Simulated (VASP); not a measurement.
# Born-charge calculation of GaN (part 2 of 2)

Continued. System: GaN (P6₃mc, 4 atoms in the cell). Method: Kohn-Sham DFT of a periodic cell, PBE, VASP PAW PBE potentials, recommended, no spin polarisation (VASP 6.6.1); cutoff 250 eV, 12×12×6 k-mesh, Gaussian smearing of 0.02 eV. The structure derives from an entry of the Crystallography Open Database.

Geometry of the input (Å; fractional positions):
```
3.0307  -0.0000  0.0000
-1.5153  2.6246  -0.0000
-0.0000  -0.0000  4.9449
Ga 0.3333  0.6667  0.9996
Ga 0.6667  0.3333  0.4996
N  0.3333  0.6667  0.3754
N  0.6667  0.3333  0.8754
```

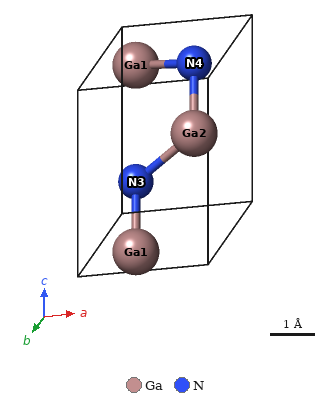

**Figure 1.** The structure as given in the input (ball-and-stick view of the cell of the calculation, seen at an oblique angle; atoms are numbered from 1 in the order of the input).

## Parts of OUTCAR, continued
```
  FORCE on cell =-STRESS in cart. coord.  units (eV):
  Direction    XX          YY          ZZ          XY          YZ          ZX
  --------------------------------------------------------------------------------------
  -------------------------------------------------------------------------------------
  Total       -1.1368085     -1.1368085     -1.0288887     -0.0000000      0.0000000     -0.0000000
  in kB      -46.3055483    -46.3055482    -41.9096578     -0.0000000      0.0000000     -0.0000000
  external PRESSURE =     -44.8402514 kB  Pullay stress =       0.0000000 kB

 VOLUME and BASIS-vectors are now :
 -----------------------------------------------------------------------------
  energy-cutoff  :      250.00
  volume of cell :       39.33
      direct lattice vectors                 reciprocal lattice vectors
     3.030667426  0.000000000  0.000000000     0.329960322  0.190502681  0.000000000
    -1.515333713  2.624634977  0.000000000     0.000000000  0.381005362  0.000000000
     0.000000000  0.000000000  4.944901856     0.000000000  0.000000000  0.202228483

 POSITION                                       TOTAL-FORCE (eV/Angst)
 -----------------------------------------------------------------------------------
     -0.00000      1.74976      4.94292         0.000000     -0.000000      0.000613
      1.51533      0.87488      2.47047        -0.000000      0.000000      0.000613
     -0.00000      1.74976      1.85632         0.000000     -0.000000     -0.000613
      1.51533      0.87488      4.32877         0.000000     -0.000000     -0.000613
 -----------------------------------------------------------------------------------
    total drift:                               -0.000016     -0.000006     -0.010852

  FREE ENERGIE OF THE ION-ELECTRON SYSTEM (eV)
  ---------------------------------------------------
  free  energy   TOTEN  =       -23.3676826582 eV

  energy  without entropy=      -23.3676826582  energy(sigma->0) =      -23.36768266

 HEAD OF MICROSCOPIC STATIC DIELECTRIC TENSOR (INDEPENDENT PARTICLE, excluding Hartree and local field effects)
 ------------------------------------------------------
           5.468360     0.000000     0.000000
           0.000000     5.468360     0.000000
           0.000000    -0.000000     5.598997
 ------------------------------------------------------

 Free energy of the ion-electron system (eV)
  ---------------------------------------------------
  ---------------------------------------------------
  free energy    TOTEN  =        -0.50787535 eV

  energy without entropy =       -0.50787535

------------------------ aborting loop because EDIFF is reached ----------------------------------------

--------------------------------------- Ionic step        2  -------------------------------------------

------------------------ aborting loop because EDIFF is reached ----------------------------------------

--------------------------------------- Ionic step        3  -------------------------------------------

------------------------ aborting loop because EDIFF is reached ----------------------------------------

 PIEZOELECTRIC TENSOR FIELD DIRECTION 3  (e Angst)
 -----------------------------------------------------------------------------
     1.17409  0.00000  0.00000           (  0.13827  0.00000  0.00000)
     0.00000  1.17409  0.00000           (  0.00000  0.13827  0.00000)
     0.00000  0.00000 -2.41922           ( -0.00000  0.00000 -0.28988)

 PIEZOELECTRIC TENSOR FIELD DIRECTION 3  (C/m^2)
 -----------------------------------------------------------------------------
     0.47824  0.00000  0.00000
     0.00000  0.47824  0.00000
     0.00000  0.00000 -0.98542

[... ionic steps 4 to 9 ...]

--------------------------------------- Ionic step       10  -------------------------------------------

------------------------ aborting loop because EDIFF is reached ----------------------------------------

[... ionic steps 11 to 11 ...]

--------------------------------------- Ionic step       12  -------------------------------------------

 Free energy of the ion-electron system (eV)
  ---------------------------------------------------
  ---------------------------------------------------
  free energy    TOTEN  =        -0.23812695 eV

  energy without entropy =       -0.23812695

------------------------ aborting loop because EDIFF is reached ----------------------------------------

 INTERNAL STRAIN TENSOR  FOR ION    3  DIRECTION 3   (eV/Angst):
 -----------------------------------------------------------------------------
    11.74525  0.00000 -0.00000
     0.00000 11.74525 -0.00000
    -0.00000 -0.00000-22.73942

 MACROSCOPIC STATIC DIELECTRIC TENSOR (including local field effects in DFT)
 ------------------------------------------------------
           5.346042     0.000000     0.000000
           0.000000     5.346042     0.000000
           0.000000     0.000000     5.489246
 ------------------------------------------------------

 PIEZOELECTRIC TENSOR (including local field effects)  for field in x, y, z        (e  Angst)
          XX          YY          ZZ          XY          YZ          ZX
  --------------------------------------------------------------------------------
  x    -0.00000    -0.00000     0.00000    -0.00000     0.00000     1.37103
  y    -0.00000    -0.00000     0.00000     0.00000     1.37104     0.00000
  z     1.17409     1.17409    -2.41922     0.00000     0.00000     0.00000

 PIEZOELECTRIC TENSOR (including local field effects)  for field in x, y, z        (C/m^2)
          XX          YY          ZZ          XY          YZ          ZX
  --------------------------------------------------------------------------------
  x    -0.00000    -0.00000     0.00000    -0.00000     0.00000     0.55846
  y    -0.00000    -0.00000     0.00000     0.00000     0.55846     0.00000
  z     0.47824     0.47824    -0.98542     0.00000     0.00000     0.00000

 BORN EFFECTIVE CHARGES (including local field effects) (in |e|, cummulative output)
 ---------------------------------------------------------------------------------
 ion    1
    1     2.52554     0.00000    -0.00000
    2     0.00000     2.52554    -0.00000
    3    -0.00000     0.00000     2.65514
 ion    2
    1     2.52554     0.00000     0.00000
    2     0.00000     2.52554     0.00000
    3     0.00000    -0.00000     2.65514
 ion    3
    1    -2.52554    -0.00000    -0.00000
    2    -0.00000    -2.52554    -0.00000
    3     0.00000     0.00000    -2.65514
 ion    4
    1    -2.52554    -0.00000     0.00000
    2    -0.00000    -2.52554     0.00000
    3     0.00000    -0.00000    -2.65514

 INTERNAL STRAIN TENSOR FOR ION    4 for displacements in x,y,z  (eV/Angst):
          X           Y           Z          XY          YZ          ZX
  --------------------------------------------------------------------------------
  x     0.00000    -0.00000     0.00000    18.69330     0.00000    11.65269
  y    18.69330   -18.69330    -0.00000    -0.00000    11.88075     0.00000
  z    11.74525    11.74525   -22.73942     0.00000    -0.00000     0.00000

 SECOND DERIVATIVES (NOT SYMMETRIZED)
 ------------------------------------
               1X          1Y          1Z          2X          2Y          2Z          3X          3Y          3Z          4X          4Y          4Z
  1X   -20.528953   -0.000000   -0.000000    0.652102    0.000000   -0.000000    0.256185    0.000000   -0.000000   19.620666    0.000000   -0.000000
  1Y    -0.000000  -20.528953    0.000000    0.000000    0.652102    0.000000    0.000000    0.256185   -0.000000    0.000000   19.620666    0.000000
  1Z     0.000000    0.000000  -29.246042    0.000000   -0.000000   10.387864    0.000000   -0.000000   13.803654    0.000000   -0.000000    5.054524
  2X     0.652102    0.000000    0.000000  -20.528953   -0.000000    0.000000   19.620666    0.000000    0.000000    0.256185    0.000000    0.000000
  2Y     0.000000    0.652102    0.000000   -0.000000  -20.528953   -0.000000    0.000000   19.620666   -0.000000    0.000000    0.256185    0.000000
  2Z    -0.000000    0.000000   10.387864   -0.000000   -0.000000  -29.246042    0.000000    0.000000    5.054524   -0.000000    0.000000   13.803654
  3X     0.300152    0.000000    0.000000   19.663157    0.000000    0.000000  -20.492205   -0.000000    0.000000    0.528896    0.000000    0.000000
  3Y     0.000000    0.300152    0.000000    0.000000   19.663157   -0.000000   -0.000000  -20.492205   -0.000000    0.000000    0.528896    0.000000
  3Z     0.000000   -0.000000   13.822779    0.000000    0.000000    5.126046   -0.000000    0.000000  -25.136278   -0.000000    0.000000    6.187452
  4X    19.663157    0.000000    0.000000    0.300152    0.000000   -0.000000    0.528896    0.000000    0.000000  -20.492205   -0.000000    0.000000
  4Y     0.000000   19.663157    0.000000    0.000000    0.300152   -0.000000    0.000000    0.528896    0.000000   -0.000000  -20.492205    0.000000
  4Z     0.000000   -0.000000    5.126046   -0.000000    0.000000   13.822779    0.000000    0.000000    6.187452    0.000000   -0.000000  -25.136278

 Eigenvectors and eigenvalues of the dynamical matrix
 ----------------------------------------------------

   1 f  =   23.619835 THz   148.407799 2PiTHz  787.872884 cm-1    97.683744 meV
             X         Y         Z           dx          dy          dz
     -0.000000  1.749757  4.942916    -0.000000    0.000000    0.113662
      1.515334  0.874878  2.470466     0.000000    0.000000   -0.113662
     -0.000000  1.749757  1.856324    -0.000000    0.000000   -0.697912
      1.515334  0.874878  4.328774     0.000000   -0.000000    0.697912

   2 f  =   20.765686 THz   130.474656 2PiTHz  692.668739 cm-1    85.879940 meV
             X         Y         Z           dx          dy          dz
     -0.000000  1.749757  4.942916    -0.276197   -0.001930    0.000000
      1.515334  0.874878  2.470466     0.276197    0.001930    0.000000
     -0.000000  1.749757  1.856324    -0.650915   -0.004548   -0.000000
      1.515334  0.874878  4.328774     0.650915    0.004548   -0.000000

   3 f  =   20.765686 THz   130.474655 2PiTHz  692.668738 cm-1    85.879940 meV
             X         Y         Z           dx          dy          dz
     -0.000000  1.749757  4.942916     0.001930   -0.276197    0.000000
      1.515334  0.874878  2.470466    -0.001930    0.276197    0.000000
     -0.000000  1.749757  1.856324     0.004548   -0.650915   -0.000000
      1.515334  0.874878  4.328774    -0.004548    0.650915   -0.000000

   4 f  =   20.448772 THz   128.483424 2PiTHz  682.097612 cm-1    84.569288 meV
             X         Y         Z           dx          dy          dz
     -0.000000  1.749757  4.942916     0.288632    0.002017   -0.000000
      1.515334  0.874878  2.470466     0.288632    0.002017   -0.000000
     -0.000000  1.749757  1.856324    -0.645498   -0.004510    0.000000
      1.515334  0.874878  4.328774    -0.645498   -0.004510    0.000000

   5 f  =   20.448772 THz   128.483423 2PiTHz  682.097612 cm-1    84.569287 meV
             X         Y         Z           dx          dy          dz
     -0.000000  1.749757  4.942916     0.002017   -0.288632    0.000000
      1.515334  0.874878  2.470466     0.002017   -0.288632    0.000000
     -0.000000  1.749757  1.856324    -0.004510    0.645498   -0.000000
      1.515334  0.874878  4.328774    -0.004510    0.645498   -0.000000

   6 f  =   19.921668 THz   125.171529 2PiTHz  664.515304 cm-1    82.389360 meV
             X         Y         Z           dx          dy          dz
     -0.000000  1.749757  4.942916     0.000000    0.000000    0.288584
      1.515334  0.874878  2.470466     0.000000    0.000000    0.288584
     -0.000000  1.749757  1.856324    -0.000000   -0.000000   -0.645538
      1.515334  0.874878  4.328774    -0.000000   -0.000000   -0.645538

   7 f  =   11.305587 THz    71.035095 2PiTHz  377.113774 cm-1    46.756128 meV
             X         Y         Z           dx          dy          dz
     -0.000000  1.749757  4.942916     0.000000   -0.000000   -0.697912
      1.515334  0.874878  2.470466    -0.000000    0.000000    0.697912
     -0.000000  1.749757  1.856324     0.000000    0.000000   -0.113662
      1.515334  0.874878  4.328774    -0.000000   -0.000000    0.113662

   8 f  =    3.158265 THz    19.843962 2PiTHz  105.348371 cm-1    13.061527 meV
             X         Y         Z           dx          dy          dz
     -0.000000  1.749757  4.942916     0.650915    0.004548    0.000000
      1.515334  0.874878  2.470466    -0.650915   -0.004548    0.000000
     -0.000000  1.749757  1.856324    -0.276197   -0.001930    0.000000
      1.515334  0.874878  4.328774     0.276197    0.001930    0.000000

   9 f  =    3.158265 THz    19.843962 2PiTHz  105.348371 cm-1    13.061527 meV
             X         Y         Z           dx          dy          dz
     -0.000000  1.749757  4.942916     0.004548   -0.650915   -0.000000
      1.515334  0.874878  2.470466    -0.004548    0.650915   -0.000000
     -0.000000  1.749757  1.856324    -0.001930    0.276197   -0.000000
      1.515334  0.874878  4.328774     0.001930   -0.276197   -0.000000

  10 f/i=    0.016537 THz     0.103902 2PiTHz    0.551599 cm-1     0.068389 meV
             X         Y         Z           dx          dy          dz
     -0.000000  1.749757  4.942916     0.017618    0.645273    0.000000
      1.515334  0.874878  2.470466     0.017618    0.645273    0.000000
     -0.000000  1.749757  1.856324     0.007878    0.288531    0.000000
      1.515334  0.874878  4.328774     0.007878    0.288531    0.000000

  11 f/i=    0.016537 THz     0.103902 2PiTHz    0.551599 cm-1     0.068389 meV
             X         Y         Z           dx          dy          dz
     -0.000000  1.749757  4.942916    -0.645273    0.017618   -0.000000
      1.515334  0.874878  2.470466    -0.645273    0.017618   -0.000000
     -0.000000  1.749757  1.856324    -0.288531    0.007878   -0.000000
      1.515334  0.874878  4.328774    -0.288531    0.007878   -0.000000

  12 f/i=    0.017797 THz     0.111819 2PiTHz    0.593628 cm-1     0.073600 meV
             X         Y         Z           dx          dy          dz
     -0.000000  1.749757  4.942916     0.000000    0.000000   -0.645538
      1.515334  0.874878  2.470466     0.000000    0.000000   -0.645538
     -0.000000  1.749757  1.856324     0.000000    0.000000   -0.288584
      1.515334  0.874878  4.328774     0.000000    0.000000   -0.288584

--------------------------------------------------------------------------------------------------------

 MACROSCOPIC STATIC DIELECTRIC TENSOR IONIC CONTRIBUTION
 ------------------------------------------------------
           2.946103     0.000000    -0.000000
           0.000000     2.946103     0.000000
          -0.000000     0.000000     3.431332
 ------------------------------------------------------

 ELASTIC MODULI CONTR FROM IONIC RELAXATION (kBar)
 Direction    XX          YY          ZZ          XY          YZ          ZX
 --------------------------------------------------------------------------------
 XX       -1950.3940    762.7267   1147.3846     -0.0000      0.0000      0.0000
 YY         762.7267  -1950.3940   1147.3846     -0.0000      0.0000     -0.0000
 ZZ        1147.3846   1147.3846  -2216.9362      0.0000      0.0000     -0.0000
 XY          -0.0000     -0.0000      0.0000  -1356.5603      0.0000     -0.0000
 YZ           0.0000      0.0000      0.0000      0.0000   -531.0007     -0.0000
 ZX           0.0000     -0.0000     -0.0000      0.0000     -0.0000   -561.7444
 --------------------------------------------------------------------------------

 PIEZOELECTRIC TENSOR IONIC CONTR  for field in x, y, z        (C/m^2)
          XX          YY          ZZ          XY          YZ          ZX
  --------------------------------------------------------------------------------
  x     0.00000    -0.00000    -0.00000     0.00000    -0.00000    -1.21050
  y    -0.00000     0.00000     0.00000    -0.00000    -1.17691    -0.00000
  z    -1.34319    -1.34319     2.59526    -0.00000    -0.00000     0.00000
```

## CONTCAR
```
GaN
   1.00000000000000
     3.0306674256999999    0.0000000000000000    0.0000000000000000
    -1.5153337128000000    2.6246349775000000    0.0000000000000000
     0.0000000000000000    0.0000000000000000    4.9449018560000004
  Ga              N
     2     2
Direct
     0.3333333300000021    0.6666666699999979    0.9995985042673752
     0.6666666699999979    0.3333333300000021    0.4995985042673752
     0.3333333300000021    0.6666666699999979    0.3754014957326248
     0.6666666699999979    0.3333333300000021    0.8754014957326248

  0.00000000E+00  0.00000000E+00  0.00000000E+00
  0.00000000E+00  0.00000000E+00  0.00000000E+00
  0.00000000E+00  0.00000000E+00  0.00000000E+00
  0.00000000E+00  0.00000000E+00  0.00000000E+00
```

## Summary

- outcome: converged
- space group (tolerance 0.01 Å): P6₃mc (186)
- electrons treated: 36
- Fermi energy of the self-consistent step: 7.380 eV
- gap on the k-point mesh: 2.53 eV
- ε∞ (xx, yy, zz): 5.35, 5.35, 5.49
- hardware: 4 threads of Intel Xeon (Granite Rapids), 64 GiB of memory available, shared host
- wall time: 1.8 min (CPU time 7.1 min)
- peak memory: 0.42 GiB

A second look at the settings:

A setting needs another look in the VASP run above. ENCUT = 250 eV lies below the default cutoff (ENMAX) of the N potential. An incomplete basis shows most in the stress, where it acts as a false pressure (Pulay stress), and so also in a relaxed cell. The usual choice for stresses is about 1.3 times the largest ENMAX.

The run was repeated with this line in the INCAR, all else as before:

```
ENCUT = 520
```

|  | first run | second run |
| --- | --- | --- |
| gap on the k mesh (eV) | 2.53 | 2.90 |
| electronic dielectric constant, mean of the diagonal | 5.39 | 5.18 |
| lowest mode of the calculated cell (cm⁻¹) | -1 | 0 |
| highest mode of the calculated cell (cm⁻¹) | 788 | 822 |

A negative frequency stands for an imaginary one. With the change the gap rises by 0.37 eV and the dielectric constant falls by 0.21 (3.9 %). As far as this setting goes, the second run's values are the better ones. The other settings and the input cell are as before, and weren't tested.

Both runs used VASP 6.6.1, the later one in a build with local bug fixes that don't change this comparison. The second took 21 min on one core of an Intel Xeon 6975P-C, on a shared host.

Command line:

```sh
cat potpaw_PBE.64/Ga_d/POTCAR potpaw_PBE.64/N/POTCAR > POTCAR
mpirun -np 4 vasp_std > vasp.out
```
